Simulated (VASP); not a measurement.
## Run report: Ti, geometry relaxation (part 2 of 3)

Ti (P6₃/mmc, 2 atoms in the cell); Kohn-Sham DFT of a periodic cell, PBE, VASP PAW PBE potentials, recommended, no spin polarisation (VASP 6.6.1); cutoff 250 eV, 18×18×10 k-mesh, Gaussian smearing of 0.1 eV. The structure derives from an entry of the Crystallography Open Database.

Geometry of the input (Å; fractional positions):
```
2.9500  0.0000  0.0000
-1.4750  2.5548  0.0000
0.0000  0.0000  4.6800
Ti 0.3333  0.6667  0.2500
Ti 0.6667  0.3333  0.7500
```

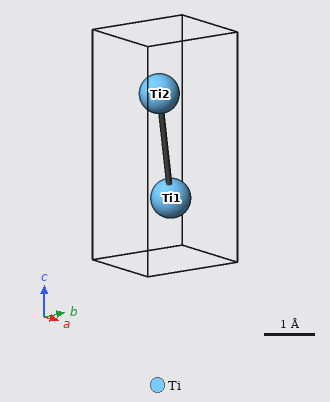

*The structure as given in the input (ball-and-stick view of the cell of the calculation, seen slightly off an axis; atoms are numbered from 1 in the order of the input).*

### Parts of OUTCAR, continued
```
  ion indices of the primitive-cell ions
   primitive index   ion index
                 1           1
                 2           2

----------------------------------------------------------------------------------------

 KPOINTS: k-points

Automatic generation of k-mesh.
 Grid dimensions read from file:
 generate k-points for:   18   18   10

 Generating k-lattice:

  Cartesian coordinates                     Fractional coordinates (reciprocal lattice)
     0.018832392  0.010872886  0.000000000     0.055555556  0.000000000  0.000000000
     0.000000000  0.021745773  0.000000000     0.000000000  0.055555556  0.000000000
     0.000000000  0.000000000  0.021367521     0.000000000  0.000000000  0.100000000

  Length of vectors
     0.021745773  0.021745773  0.021367521

  Shift w.r.t. Gamma in fractional coordinates (k-lattice)
     0.000000000  0.000000000  0.000000000

 Subroutine IBZKPT returns following result:
 ===========================================

 Found    222 irreducible k-points:

 Following reciprocal coordinates:
            Coordinates               Weight
  0.000000  0.000000  0.000000      1.000000
  0.055556 -0.000000  0.000000      6.000000
  0.111111 -0.000000  0.000000      6.000000
  0.166667  0.000000  0.000000      6.000000
  0.222222 -0.000000  0.000000      6.000000
  0.277778  0.000000  0.000000      6.000000
  0.333333 -0.000000  0.000000      6.000000
  0.388889 -0.000000  0.000000      6.000000
  0.444444 -0.000000  0.000000      6.000000
  0.500000 -0.000000  0.000000      3.000000
  0.055556  0.055556  0.000000      6.000000
  0.111111  0.055556  0.000000     12.000000
  0.166667  0.055556  0.000000     12.000000
  0.222222  0.055556  0.000000     12.000000
  0.277778  0.055556  0.000000     12.000000
  0.333333  0.055556  0.000000     12.000000
  0.388889  0.055556  0.000000     12.000000
  0.444444  0.055556  0.000000     12.000000
  0.111111  0.111111  0.000000      6.000000
  0.166667  0.111111  0.000000     12.000000
  0.222222  0.111111  0.000000     12.000000
  0.277778  0.111111  0.000000     12.000000
  0.333333  0.111111  0.000000     12.000000
  0.388889  0.111111  0.000000     12.000000
 [... further k-points ...]
   k-points           NKPTS =    222   k-points in BZ     NKDIM =    222   number of bands    NBANDS=     16
   number of dos      NEDOS =    301   number of ions     NIONS =      2
   total plane-waves  NPLWV =   6144
   dimension x,y,z NGX =    16 NGY =   16 NGZ =   24
   dimension x,y,z NGXF=    32 NGYF=   32 NGZF=   48
   ions per type =               2
   NGX,Y,Z   is equivalent  to a cutoff of   9.02,  9.02,  8.53 a.u.
   NGXF,Y,Z  is equivalent  to a cutoff of  18.03, 18.03, 17.05 a.u.
 SYSTEM =  unknown system
   PREC   = accura    normal or accurate (medium, high low for compatibility)
   ISTART =      0    job   : 0-new  1-cont  2-samecut
   ICHARG =      2    charge: 1-file 2-atom 10-const
   ISPIN  =      1    spin polarized calculation?
   LNONCOLLINEAR =      F non collinear calculations
   LSORBIT =      F    spin-orbit coupling
   LASPH  =      T    aspherical Exc in radial PAW
   ENCUT  =  250.0 eV  18.37 Ry    4.29 a.u.   3.80  3.80  6.03*2*pi/ulx,y,z
   NELM   =     80;   NELMIN=  2; NELMDL= -5     # of ELM steps
   EDIFF  = 0.1E-06   stopping-criterion for ELM
   LREAL  =      F    real-space projection
   EDIFFG = -.2E-02   stopping-criterion for IOM
   NSW    =     80    number of steps for IOM
   IBRION =      2    ionic relax: 0-MD 1-quasi-New 2-CG
   NFREE  =      1    steps in history (QN), initial steepest desc. (CG)
   ISIF   =      3    stress and relaxation
   ISYM   =      2    0-nonsym 1-usesym 2-fastsym
   POTIM  = 0.5000    time-step for ionic-motion
   TEBEG  =    0.0;   TEEND  =   0.0 temperature during run
   PSTRESS=    0.0 pullay stress
   NELECT =      24.0000    total number of electrons
   NUPDOWN=      -1.0000    fix difference up-down
   EMIN   =  10.00;   EMAX   =-10.00  energy-range for DOS
   EFERMI =   0.00;   METHOD = LEGACY
   ISMEAR =     0;   SIGMA  =   0.10  broadening in eV -4-tet -1-fermi 0-gaus
   EFERMI_NEDOS =   21; number of points for ismear=-14 and -15
   IALGO  =     38    algorithm
   IMIX   =      4    mixing-type and parameters
     AMIX     =   0.40;   BMIX     =  1.00
     AMIX_MAG =   1.60;   BMIX_MAG =  1.00
  volume/ion in A,a.u.               =      17.64       119.01
  Fermi-wavevector in a.u.,A,eV,Ry     =   1.439920  2.721055 28.209912  2.073370
  Thomas-Fermi vector in A             =   2.558722
   LORBIT       =      0    0 simple, 1 ext, 2 COOP (PROOUT), +10 PAW based schemes
   GGA     = PE    functional components
   LHFCALC =     F    Hartree Fock is set to
   AEXX    =    0.0000 exact exchange contribution
   IVDW    =     0    specifies the selected vdW correction
   LEPSILON=     F    determine dielectric tensor
   LRPA    =     F    only Hartree local field effects (RPA)
 conjugate gradient relaxation of ions
 non-spin polarized calculation
 Gauss-broadening in eV      SIGMA  =   0.10
  energy-cutoff  :      250.00
  volume of cell :       35.27
 maximum number of plane-waves:       330
 NGX is ok and might be reduce to    16
   NGX =  7   NGY =  7   NGZ = 13

--------------------------------------- Ionic step        1  -------------------------------------------

 number of electron      23.9999964 magnetization

 Free energy of the ion-electron system (eV)
  ---------------------------------------------------
  ext. energy  EPLUGINS =         0.00000000
  ---------------------------------------------------
  free energy    TOTEN  =       -15.62645077 eV

  energy without entropy =      -15.61688441  energy(sigma->0) =      -15.62166759

------------------------ aborting loop because EDIFF is reached ----------------------------------------

  FORCE on cell =-STRESS in cart. coord.  units (eV):
  Direction    XX          YY          ZZ          XY          YZ          ZX
  --------------------------------------------------------------------------------------
  -------------------------------------------------------------------------------------
  Total       -1.2917146     -1.2917146     -1.2569399      0.0000000      0.0000000      0.0000000
  in kB      -58.6754779    -58.6754778    -57.0958556      0.0000000      0.0000000      0.0000000
  external PRESSURE =     -58.1489371 kB  Pullay stress =       0.0000000 kB

 VOLUME and BASIS-vectors are now :
 -----------------------------------------------------------------------------
  energy-cutoff  :      250.00
  volume of cell :       35.27
      direct lattice vectors                 reciprocal lattice vectors
     2.950000000  0.000000000  0.000000000     0.338983051  0.195711956  0.000000000
    -1.475000000  2.554774940  0.000000000     0.000000000  0.391423911  0.000000000
     0.000000000  0.000000000  4.680000000     0.000000000  0.000000000  0.213675214

 POSITION                                       TOTAL-FORCE (eV/Angst)
 -----------------------------------------------------------------------------------
     -0.00000      1.70318      1.17000         0.000000      0.000000      0.000000
      1.47500      0.85159      3.51000        -0.000000      0.000000      0.000000
 -----------------------------------------------------------------------------------
    total drift:                               -0.000009      0.000005     -0.000000

  FREE ENERGIE OF THE ION-ELECTRON SYSTEM (eV)
  ---------------------------------------------------
  free  energy   TOTEN  =       -15.6264507653 eV

  energy  without entropy=      -15.6168844126  energy(sigma->0) =      -15.62166759

--------------------------------------- Ionic step        2  -------------------------------------------

 number of electron      23.9999990 magnetization

------------------------ aborting loop because EDIFF is reached ----------------------------------------

  FORCE on cell =-STRESS in cart. coord.  units (eV):
  Direction    XX          YY          ZZ          XY          YZ          ZX
  --------------------------------------------------------------------------------------
  -------------------------------------------------------------------------------------
  Total        1.7640320      1.7640320      1.7833488     -0.0000000     -0.0000000      0.0000000
  in kB       88.0362683     88.0362683     89.0002979     -0.0000000     -0.0000000      0.0000000
  external PRESSURE =      88.3576115 kB  Pullay stress =       0.0000000 kB

 VOLUME and BASIS-vectors are now :
 -----------------------------------------------------------------------------
  energy-cutoff  :      250.00
  volume of cell :       32.10
      direct lattice vectors                 reciprocal lattice vectors
     2.858084282  0.000000000  0.000000000     0.349884713  0.202006034  0.000000000
    -1.429042141  2.475173594 -0.000000000     0.000000000  0.404012067  0.000000000
     0.000000000  0.000000000  4.538106804     0.000000000  0.000000000  0.220356206

 POSITION                                       TOTAL-FORCE (eV/Angst)
 -----------------------------------------------------------------------------------
     -0.00000      1.65012      1.13453        -0.000000      0.000000      0.000000
      1.42904      0.82506      3.40358         0.000000     -0.000000      0.000000
 -----------------------------------------------------------------------------------
    total drift:                               -0.000009      0.000005     -0.000000

  FREE ENERGIE OF THE ION-ELECTRON SYSTEM (eV)
  ---------------------------------------------------
  free  energy   TOTEN  =       -15.6022447991 eV

  energy  without entropy=      -15.5934089069  energy(sigma->0) =      -15.59782685

--------------------------------------- Ionic step        3  -------------------------------------------

 number of electron      23.9999932 magnetization

------------------------ aborting loop because EDIFF is reached ----------------------------------------

  FORCE on cell =-STRESS in cart. coord.  units (eV):
  Direction    XX          YY          ZZ          XY          YZ          ZX
  --------------------------------------------------------------------------------------
  -------------------------------------------------------------------------------------
  Total       -0.0251012     -0.0251012     -0.0028748      0.0000000      0.0000000      0.0000000
  in kB       -1.1848501     -1.1848501     -0.1357009      0.0000000      0.0000000      0.0000000
  external PRESSURE =      -0.8351337 kB  Pullay stress =       0.0000000 kB

 VOLUME and BASIS-vectors are now :
 -----------------------------------------------------------------------------
  energy-cutoff  :      250.00
  volume of cell :       33.94
      direct lattice vectors                 reciprocal lattice vectors
     2.912137767  0.000000000  0.000000000     0.343390348  0.198256510  0.000000000
    -1.456068883  2.521985284 -0.000000000     0.000000000  0.396513019  0.000000000
     0.000000000  0.000000000  4.621550875     0.000000000  0.000000000  0.216377581

 POSITION                                       TOTAL-FORCE (eV/Angst)
 -----------------------------------------------------------------------------------
     -0.00000      1.68132      1.15539         0.000000      0.000000      0.000000
      1.45607      0.84066      3.46616        -0.000000     -0.000000      0.000000
 -----------------------------------------------------------------------------------
    total drift:                               -0.000009      0.000005     -0.000000

  FREE ENERGIE OF THE ION-ELECTRON SYSTEM (eV)
  ---------------------------------------------------
  free  energy   TOTEN  =       -15.6512479618 eV

  energy  without entropy=      -15.6421443001  energy(sigma->0) =      -15.64669613

--------------------------------------- Ionic step        4  -------------------------------------------

 number of electron      23.9999932 magnetization

------------------------ aborting loop because EDIFF is reached ----------------------------------------

  FORCE on cell =-STRESS in cart. coord.  units (eV):
  Direction    XX          YY          ZZ          XY          YZ          ZX
  --------------------------------------------------------------------------------------
  -------------------------------------------------------------------------------------
  Total        0.0000370      0.0000370      0.0221641      0.0000000      0.0000000      0.0000000
  in kB        0.0017475      0.0017475      1.0470173      0.0000000      0.0000000      0.0000000
  external PRESSURE =       0.3501708 kB  Pullay stress =       0.0000000 kB

 VOLUME and BASIS-vectors are now :
 -----------------------------------------------------------------------------
  energy-cutoff  :      250.00
  volume of cell :       33.92
      direct lattice vectors                 reciprocal lattice vectors
     2.911380522  0.000000000  0.000000000     0.343479663  0.198308076  0.000000000
    -1.455690261  2.521329491 -0.000000000     0.000000000  0.396616152  0.000000000
     0.000000000  0.000000000  4.620381892     0.000000000  0.000000000  0.216432326
```

(Continued in part 3 of 3.)

Cost: the PBE cell relaxation behind this (2 atoms in its input) needed 2.6 min of wall time on one MPI rank of Intel Xeon Platinum 8259CL (Skylake/Cascade Lake). The command was `mpirun -np 1 vasp_std > vasp.out`. The host was shared with other jobs, which can slow a run.

Refining the calculation:

A setting needs another look in the VASP run above. ENCUT = 250 eV lies below the default cutoff (ENMAX) of the Ti_sv potential. An incomplete basis shows most in the stress, where it acts as a false pressure (Pulay stress), and so also in a relaxed cell. The usual choice for stresses is about 1.3 times the largest ENMAX.

The run was repeated with this line in the INCAR, all else as before:

```
ENCUT = 360
```

|  | first run | second run |
| --- | --- | --- |
| relaxed volume per atom (Å³) | 16.96 | 17.22 |
| relaxed length of the first cell vector (Å) | 2.911 | 2.929 |

With the change the relaxed volume per atom grows by 0.26 Å³ (1.5 %). As far as this setting goes, the second run's values are the better ones. The other settings and the input cell are as before, and weren't tested.

Both runs used VASP 6.6.1, the later one in a build with local bug fixes that don't change this comparison. The second took 120 s on one core of an Intel Xeon 6975P-C, on a shared host.
